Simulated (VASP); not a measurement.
**Geometry relaxation of GaN (part 4 of 4)**

GaN (4 atoms in the cell); Kohn-Sham DFT of a periodic cell, PBE, VASP PAW PBE potentials, recommended, no spin polarisation (VASP 6.6.1); cutoff 200 eV, 12×12×6 k-mesh, Gaussian smearing of 0.02 eV. The structure derives from an entry of the Crystallography Open Database.

Geometry of the input (Å; fractional positions):
```
3.1800  0.0000  0.0000
-1.5900  2.7540  0.0000
0.0000  0.0000  5.1660
Ga 0.3333  0.6667  0.0000
Ga 0.6667  0.3333  0.5000
N  0.3333  0.6667  0.3750
N  0.6667  0.3333  0.8750
```

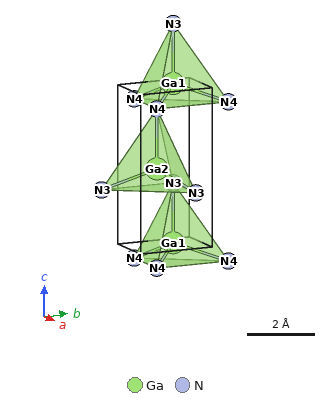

Fig. 1: The geometry at step 16, counting from 0 (polyhedral view of the cell of the calculation, seen slightly off an axis; polyhedra are completed across the faces of the cell; atoms are numbered from 1 in the order of the input).

## Trajectory as extended XYZ, continued
```
4
Lattice="2.9557 -0.0000 -0.0000 -1.4778 2.5597 0.0000 0.0000 0.0000 4.8116" Properties=species:S:1:pos:R:3:forces:R:3 step=15 energy=-27.30791
Ga    0.0000    1.7064    4.8082    0.0000   0.0000  -0.0026
Ga    1.4778    0.8532    2.4024    0.0000   0.0000  -0.0026
N     0.0000    1.7064    1.8078    0.0000   0.0000   0.0026
N     1.4778    0.8532    4.2136    0.0000   0.0000   0.0026
4
Lattice="2.9556 -0.0000 0.0000 -1.4778 2.5596 -0.0000 0.0000 0.0000 4.8116" Properties=species:S:1:pos:R:3:forces:R:3 step=16 energy=-27.30791
Ga    0.0000    1.7064    4.8081    0.0000   0.0000   0.0019
Ga    1.4778    0.8532    2.4023    0.0000   0.0000   0.0019
N     0.0000    1.7064    1.8078    0.0000   0.0000  -0.0019
N     1.4778    0.8532    4.2136    0.0000   0.0000  -0.0019
4
Lattice="2.9556 -0.0000 -0.0000 -1.4778 2.5596 0.0000 0.0000 0.0000 4.8116" Properties=species:S:1:pos:R:3:forces:R:3 step=17 energy=-27.30791
Ga    0.0000    1.7064    4.8081    0.0000   0.0000  -0.0006
Ga    1.4778    0.8532    2.4023    0.0000   0.0000  -0.0006
N     0.0000    1.7064    1.8078    0.0000   0.0000   0.0006
N     1.4778    0.8532    4.2136    0.0000   0.0000   0.0006
```

## Key numbers

- outcome: converged
- space group (tolerance 0.01 Å): P6₃mc (186)
- electrons treated: 36
- free energy: −27.3079 eV
- gap on the k-point mesh: 2.96 eV
- pressure: 0.01 GPa
- final volume: 36.40 Å³
- largest force (length of the vector) at the end: 0.001 eV/Å
- final cell: a = 2.956 Å, b = 2.956 Å, c = 4.812 Å, α = 90.00°, β = 90.00°, γ = 120.00°
- wall time: 60 s (CPU time 3.8 min)
- peak memory: 0.12 GiB

## Notes

The volume changed by more than 5 % on the plane waves of the start, so the result carries a basis error; a second relaxation from the end is advised.

Hardware: 4 MPI ranks of AMD EPYC 7R13 (Zen 3). The host was shared with other jobs.

A closer look at the VASP input:

A setting needs another look in the VASP run above. ENCUT = 200 eV lies below the default cutoff (ENMAX) of the N potential. An incomplete basis shows most in the stress, where it acts as a false pressure (Pulay stress), and so also in a relaxed cell. The usual choice for stresses is about 1.3 times the largest ENMAX.

The run was repeated with this line in the INCAR, and nothing else changed:

```
ENCUT = 520
```

|  | first run | second run |
| --- | --- | --- |
| relaxed volume per atom (Å³) | 9.10 | 11.76 |
| relaxed length of the first cell vector (Å) | 2.956 | 3.219 |
| relaxed length of the third cell vector (Å) | 4.812 | 5.244 |
| gap on the k mesh (eV) | 2.96 | 1.71 |

With the change the relaxed volume per atom grows by 2.66 Å³ (29 %) and the gap falls by 1.25 eV. As far as this setting goes, the second run's values are the better ones. The other settings and the input cell are as before, and weren't tested.

Both runs used VASP 6.6.1, the later one in a build with local bug fixes that don't change this comparison. The second took 149 s on one core of an Intel Xeon 6975P-C, on a shared host.

Launch command:

```sh
cat potpaw_PBE.64/Ga_d/POTCAR potpaw_PBE.64/N/POTCAR > POTCAR
mpirun -np 4 vasp_std > vasp.out
```
